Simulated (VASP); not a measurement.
## TiO2: workfunction calculation (part 2 of 2)

Continued. System: TiO2 (slab, 6 atoms in the cell). Method: Kohn-Sham DFT of a periodic cell, LDA, VASP PAW LDA potentials, recommended, no spin polarisation (VASP 6.6.1); cutoff 300 eV, 4×4×1 k-mesh, Gaussian smearing of 0.05 eV. The structure derives from an entry of the Crystallography Open Database.

Geometry of the input (Å; fractional positions):
```
4.5922  0.0000  0.0000
0.0000  2.9574  0.0000
0.0000  0.0000  14.0874
O  0.1950  0.5000  0.3549
O  0.3050  0.0000  0.5179
O  0.8050  0.5000  0.4821
O  0.6950  0.0000  0.6451
Ti 0.0000  0.0000  0.4185
Ti 0.5000  0.5000  0.5815
```

## Parts of OUTCAR, continued
```
 val. band max:       -3.9787464776   @ k =   0.0000   0.2500   0.0000
 cond. band min:      -1.3525111880   @ k =   0.5000   0.5000   0.0000
 fundamental gap:      2.6262352896
 Fermi energy:        -3.6997035929

 k-point     1 :       0.0000    0.0000    0.0000
  band No.  band energies     occupation
      1     -59.5045      2.00000
      2     -59.4950      2.00000
      3     -36.2673      2.00000
      4     -36.2593      2.00000
      5     -36.1176      2.00000
      6     -36.1082      2.00000
      7     -35.9287      2.00000
      8     -35.9102      2.00000
      9     -20.9722      2.00000
     10     -20.2531      2.00000
     11     -18.9506      2.00000
     12     -18.7966      2.00000
     13      -8.3291      2.00000
     14      -8.1215      2.00000
     15      -7.5037      2.00000
     16      -7.0892      2.00000
     17      -6.9500      2.00000
     18      -5.2365      2.00000
     19      -4.7912      2.00000
     20      -4.5870      2.00000
     21      -4.5786      2.00000
     22      -4.4516      2.00000
     23      -4.2280      2.00000
     24      -4.0060      2.00000
     25      -1.1676      0.00000
     26      -0.8357      0.00000
     27      -0.7757      0.00000
     28      -0.5660      0.00000

 k-point     2 :       0.2500    0.0000    0.0000
  band No.  band energies     occupation
      1     -59.5031      2.00000
      2     -59.4964      2.00000
      3     -36.2686      2.00000
      4     -36.2627      2.00000
      5     -36.1148      2.00000
      6     -36.1082      2.00000
      7     -35.9259      2.00000
      8     -35.9130      2.00000
      9     -20.8629      2.00000
     10     -20.3500      2.00000
     11     -18.9447      2.00000
     12     -18.8275      2.00000
     13      -8.2613      2.00000
     14      -8.1355      2.00000
     15      -7.2441      2.00000
     16      -7.0862      2.00000
     17      -6.9848      2.00000
     18      -5.4656      2.00000
     19      -4.7996      2.00000
     20      -4.6737      2.00000
     21      -4.5058      2.00000
     22      -4.4866      2.00000
     23      -4.4060      2.00000
     24      -4.0708      2.00000
     25      -1.0457      0.00000
     26      -0.8239      0.00000
     27      -0.8127      0.00000
     28      -0.7914      0.00000

 k-point     3 :       0.5000    0.0000    0.0000
  band No.  band energies     occupation
      1     -59.4997      2.00000
      2     -59.4997      2.00000
      3     -36.2678      2.00000
      4     -36.2678      2.00000
      5     -36.1101      2.00000
      6     -36.1101      2.00000
      7     -35.9195      2.00000
      8     -35.9195      2.00000
      9     -20.6002      2.00000
     10     -20.6002      2.00000
     11     -18.8946      2.00000
     12     -18.8946      2.00000
     13      -8.1820      2.00000
     14      -8.1820      2.00000
     15      -7.0529      2.00000
     16      -7.0529      2.00000
     17      -6.3895      2.00000
     18      -6.3895      2.00000
     19      -4.7671      2.00000
     20      -4.7671      2.00000
     21      -4.4907      2.00000
     22      -4.4907      2.00000
     23      -4.2656      2.00000
     24      -4.2656      2.00000
     25      -0.9428      0.00000
     26      -0.9428      0.00000
     27      -0.8089      0.00000
     28      -0.8089      0.00000

 k-point     4 :       0.0000    0.2500    0.0000
  band No.  band energies     occupation
      1     -59.4814      2.00000
      2     -59.4745      2.00000
      3     -36.2470      2.00000
      4     -36.2440      2.00000
      5     -36.1610      2.00000
      6     -36.1468      2.00000
      7     -36.0681      2.00000
      8     -36.0619      2.00000
      9     -20.5837      2.00000
     10     -20.0983      2.00000
     11     -18.9662      2.00000
     12     -18.9235      2.00000
     13      -7.9917      2.00000
     14      -7.6808      2.00000
     15      -7.0736      2.00000
     16      -6.9851      2.00000
     17      -6.8261      2.00000
     18      -5.8765      2.00000
     19      -5.8253      2.00000
     20      -5.0396      2.00000
     21      -4.7110      2.00000
     22      -4.3555      2.00000
     23      -4.3375      2.00000
     24      -3.9787      2.00000
     25      -1.2671      0.00000
     26      -0.5504      0.00000
     27      -0.5126      0.00000
     28      -0.2623      0.00000

 k-point     5 :       0.2500    0.2500    0.0000
  band No.  band energies     occupation
      1     -59.4803      2.00000
      2     -59.4755      2.00000
      3     -36.2480      2.00000
      4     -36.2459      2.00000
      5     -36.1586      2.00000
      6     -36.1483      2.00000
      7     -36.0671      2.00000
      8     -36.0625      2.00000
      9     -20.5121      2.00000
     10     -20.1672      2.00000
     11     -18.9657      2.00000
     12     -18.9316      2.00000
     13      -8.0171      2.00000
     14      -7.7685      2.00000
     15      -7.1692      2.00000
     16      -7.0445      2.00000
     17      -6.4053      2.00000
     18      -5.9428      2.00000
     19      -5.8183      2.00000
     20      -5.1655      2.00000
     21      -4.6778      2.00000
     22      -4.4310      2.00000
     23      -4.2948      2.00000
     24      -4.0150      2.00000
     25      -1.0699      0.00000
     26      -0.6137      0.00000
     27      -0.5593      0.00000
     28      -0.3153      0.00000

 [... the levels of 3 k-points are left out ...]

 k-point     9 :       0.5000    0.5000    0.0000
  band No.  band energies     occupation
      1     -59.4559      2.00000
      2     -59.4559      2.00000
      3     -36.3983      2.00000
      4     -36.3983      2.00000
      5     -36.2092      2.00000
      6     -36.2092      2.00000
      7     -36.0164      2.00000
      8     -36.0164      2.00000
      9     -20.2495      2.00000
     10     -20.2495      2.00000
     11     -18.8004      2.00000
     12     -18.8004      2.00000
     13      -8.1272      2.00000
     14      -8.1272      2.00000
     15      -7.0626      2.00000
     16      -7.0626      2.00000
     17      -6.2452      2.00000
     18      -6.2452      2.00000
     19      -5.0027      2.00000
     20      -5.0027      2.00000
     21      -4.5419      2.00000
     22      -4.5419      2.00000
     23      -4.2049      2.00000
     24      -4.2049      2.00000
     25      -1.3525      0.00000
     26      -1.3525      0.00000
     27      -0.1955      0.00000
     28      -0.1955      0.00000

------------------------ aborting loop because EDIFF is reached ----------------------------------------

  FORCE on cell =-STRESS in cart. coord.  units (eV):
  Direction    XX          YY          ZZ          XY          YZ          ZX
  --------------------------------------------------------------------------------------
  -------------------------------------------------------------------------------------
  Total      -24.9876690    -29.2153627    -23.8346528      0.0000000      0.0000000      0.0000000
  in kB     -209.2540323   -244.6579732   -199.5983382      0.0000000      0.0000000      0.0000000
  external PRESSURE =    -217.8367812 kB  Pullay stress =       0.0000000 kB

 VOLUME and BASIS-vectors are now :
 -----------------------------------------------------------------------------
  energy-cutoff  :      300.00
  volume of cell :      191.32
      direct lattice vectors                 reciprocal lattice vectors
     4.592200000  0.000000000  0.000000000     0.217760550  0.000000000  0.000000000
     0.000000000  2.957400000  0.000000000     0.000000000  0.338134848  0.000000000
     0.000000000  0.000000000 14.087425377     0.000000000  0.000000000  0.070985292

 POSITION                                       TOTAL-FORCE (eV/Angst)
 -----------------------------------------------------------------------------------
      0.89566      1.47870      5.00000        -2.572348      0.000000      1.476409
      1.40044      0.00000      7.29610        -1.528409      0.000000     -0.307072
      3.69654      1.47870      6.79133        -1.528409      0.000000      0.307072
      3.19176      0.00000      9.08743        -2.572348      0.000000     -1.476409
      0.00000      0.00000      5.89566         4.100758      0.000000     -0.336783
      2.29610      1.47870      8.19176         4.100758      0.000000      0.336783
 -----------------------------------------------------------------------------------
    total drift:                                0.000314      0.000000      0.000001

  FREE ENERGIE OF THE ION-ELECTRON SYSTEM (eV)
  ---------------------------------------------------
  free  energy   TOTEN  =       -56.0836914262 eV

  energy  without entropy=      -56.0836914262  energy(sigma->0) =      -56.08369143

 vacuum level on the upper side and lower side of the slab         4.060         4.060
```

## CONTCAR
```
TiO2
   1.00000000000000
     4.5922000000000001    0.0000000000000000    0.0000000000000000
     0.0000000000000000    2.9573999999999998    0.0000000000000000
     0.0000000000000000    0.0000000000000000   14.0874253765000006
  O               Ti
     4     2
Direct
     0.1950399999999988    0.5000000000000000    0.3549264585999978
     0.3049600000000012    0.0000000000000000    0.5179157868999980
     0.8049600000000012    0.5000000000000000    0.4820842131000020
     0.6950399999999988    0.0000000000000000    0.6450735414000022
     0.0000000000000000    0.0000000000000000    0.4185053359000008
     0.5000000000000000    0.5000000000000000    0.5814946640999992

  0.00000000E+00  0.00000000E+00  0.00000000E+00
  0.00000000E+00  0.00000000E+00  0.00000000E+00
  0.00000000E+00  0.00000000E+00  0.00000000E+00
  0.00000000E+00  0.00000000E+00  0.00000000E+00
  0.00000000E+00  0.00000000E+00  0.00000000E+00
  0.00000000E+00  0.00000000E+00  0.00000000E+00
```

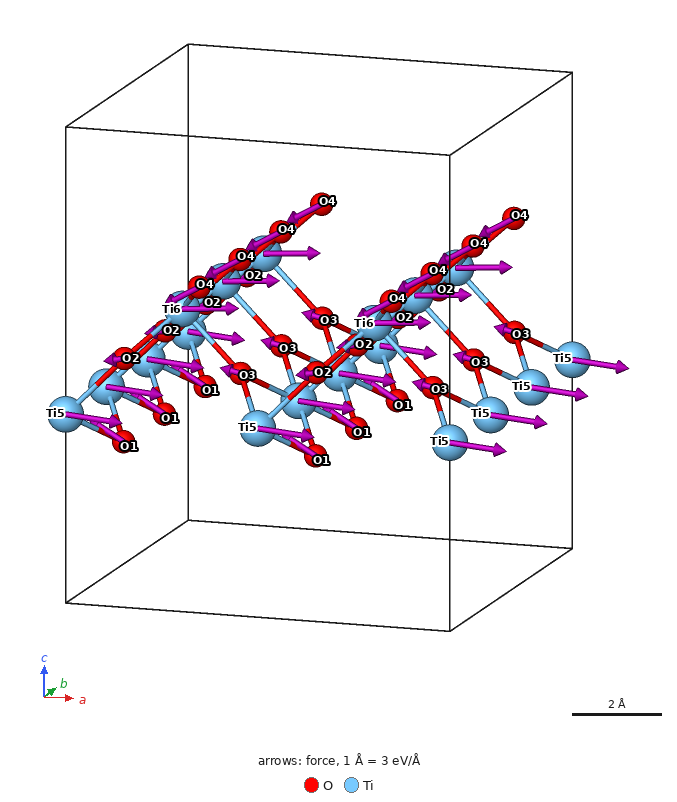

**Figure 1.** Forces on the atoms as pink arrows (ball-and-stick view of the 2 × 3 repeat of the cell, with the vacuum cut short, seen slightly off an axis; atoms are numbered from 1 in the order of the input). The largest act on Ti5, Ti6 (4.11 eV/Å); O1, O4 (2.97 eV/Å); O2, O3 (1.56 eV/Å). The geometry is not a stationary point of this energy.

## Summary

| quantity | value |
| --- | --- |
| outcome | converged |
| electrons treated | 48 |
| free energy | −56.0837 eV |
| gap on the k-point mesh | 2.63 eV |
| largest force (length of the vector) | 4.115 eV/Å |
| wall time | 16 s (CPU time 30 s) |
| peak memory | 0.16 GiB |

Hardware: 2 MPI ranks of Intel Xeon Platinum 8488C (Sapphire Rapids). The host was shared with other jobs.

A second look at the settings:

A setting needs another look in the VASP run above. ENCUT = 300 eV lies below the default cutoff (ENMAX) of the O potential. An incomplete basis shows most in the stress, where it acts as a false pressure (Pulay stress), and so also in a relaxed cell. The usual choice for stresses is about 1.3 times the largest ENMAX.

The run was repeated with this line in the INCAR, and nothing else changed:

```
ENCUT = 520
```

|  | first run | second run |
| --- | --- | --- |
| pressure (GPa) | -21.78 | -6.02 |
| gap on the k mesh (eV) | 2.63 | 2.60 |
| largest force on an atom (eV/Å) | 4.115 | 4.051 |

With the change the pressure rises by 15.76 GPa and the largest force falls by 0.064 eV/Å. As far as this setting goes, the second run's values are the better ones. The other settings and the input cell are as before, and weren't tested.

Both runs used VASP 6.6.1, the later one in a build with local bug fixes that don't change this comparison. The second took 51 s on one core of an Intel Xeon 6975P-C, on a shared host.

The run was launched with:

```sh
cat potpaw_LDA.64/O/POTCAR potpaw_LDA.64/Ti_sv/POTCAR > POTCAR
mpirun -np 2 vasp_std > vasp.out
```
